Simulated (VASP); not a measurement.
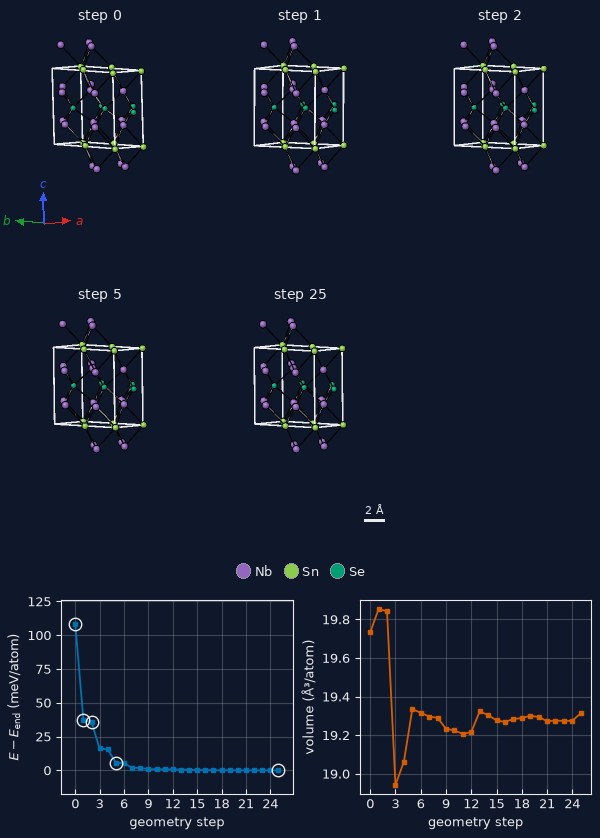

Frames of a relaxation of a crystal of Nb2SnSe (a generated structure, set up in P1), marked on the history of the run. A ball-and-stick model of the cell of the calculation, seen from a free direction.

The run lets cell and atoms move.

Theory: Kohn-Sham DFT of a periodic cell, PBE, VASP PAW PBE potentials, recommended (VASP).

Input
```
SYSTEM = Nb2SnSe
ALGO = Fast ; EDIFF = 1E-5
EDIFFG = -0.03 ; ENCUT = 520
GGA = PE ; IBRION = 2
ISIF = 3 ; ISMEAR = 0
ISYM = 0 ; KPAR = 4
LASPH = .True. ; LCHARG = .False.
LREAL = Auto ; LWAVE = .False.
NELM = 80 ; NSW = 110
PREC = Normal ; SIGMA = 0.15
```

Run as
```bash
cat potpaw_PBE.64/Nb_sv/POTCAR potpaw_PBE.64/Sn_d/POTCAR potpaw_PBE.64/Se/POTCAR > POTCAR
mpirun -np 4 vasp_std > vasp.out
```

### Describe the path.

A Nb atom moves most relative to the cell: 0.25 Å roughly along +a. By element the largest moves are Nb 0.25 Å, Se 0.17 Å, Sn 0.12 Å. The drawn cell changes as follows: a 3.439 → 3.376 Å (−1.8 %), b 6.842 → 6.772 Å (−1.0 %), c 7.745 → 7.796 Å (+0.7 %), α 88.5° → 90.0°, β 91.9° → 90.0°; the volume changes by −2.1 %. Some distances before and after: Nb–Sn 3.153 → 2.904 Å, Nb–Se 2.870 → 2.625 Å, Nb–Se 2.381 → 2.625 Å, Nb–Sn 2.728 → 2.903 Å. Among the angles between lasting bonds that change: Nb–Se–Nb 124.1° → 136.4°, Nb–Se–Nb 90.1° → 80.3°, Sn–Nb–Se 113.9° → 104.4°. Within 0.06 Å the space group is P1 at the start and P-6m2 at the end; at a tighter tolerance it can be lower. After 25 geometry steps the energy has fallen by 108 meV per atom. The largest force component goes from 2.2 to 0.019 eV/Å. The pressure goes from 0.41 to −0.20 GPa. From step 0 to 1: a Se atom moves most (0.13 Å), volume +0.6 %, energy −70.9 meV per atom. From step 1 to 2: energy −2.0 meV per atom. From step 2 to 5: a Nb atom moves most (0.12 Å), volume −2.6 %, energy −29.9 meV per atom. From step 5 to 25: a Nb atom moves most (0.07 Å), volume −0.1 %, energy −5.7 meV per atom.

Run time: the PBE cell relaxation behind this (8 atoms in its input) needed 49 min (wall time) on 4 MPI ranks of AMD EPYC 9R45 (Zen 5). The host was shared, so the time is rough.

A closer look at the VASP input:

The output of the VASP run above holds a warning:

```
You have a (more or less) 'small supercell' and for smaller cells
it is recommended to use the reciprocal-space projection scheme!
The real-space optimization is not efficient for small cells and it
is also less accurate ...
Therefore, set LREAL=.FALSE. in the INCAR file.
```

LREAL = Auto evaluates the projectors on a real-space grid. That approximation is meant to save time in large cells, and LREAL = .FALSE. avoids its error.

So the calculation was run again with this line in the INCAR, and nothing else changed:

```
LREAL = .FALSE.
```

The warning no longer appears.

|  | first run | second run |
| --- | --- | --- |
| relaxed length of the first cell vector (Å) | 3.376 | 3.374 |
| relaxed length of the second cell vector (Å) | 6.772 | 6.769 |
| relaxed length of the third cell vector (Å) | 7.796 | 7.796 |

Here the values hardly move, which could only be known by checking. The table's cell vectors are those of the input file, which needn't be the axes named or drawn above.

Both runs used VASP 6.6.1, the later one in a build with local bug fixes. The second took 7.5 h on one core of an Intel Xeon Platinum 8375C, on a shared host.
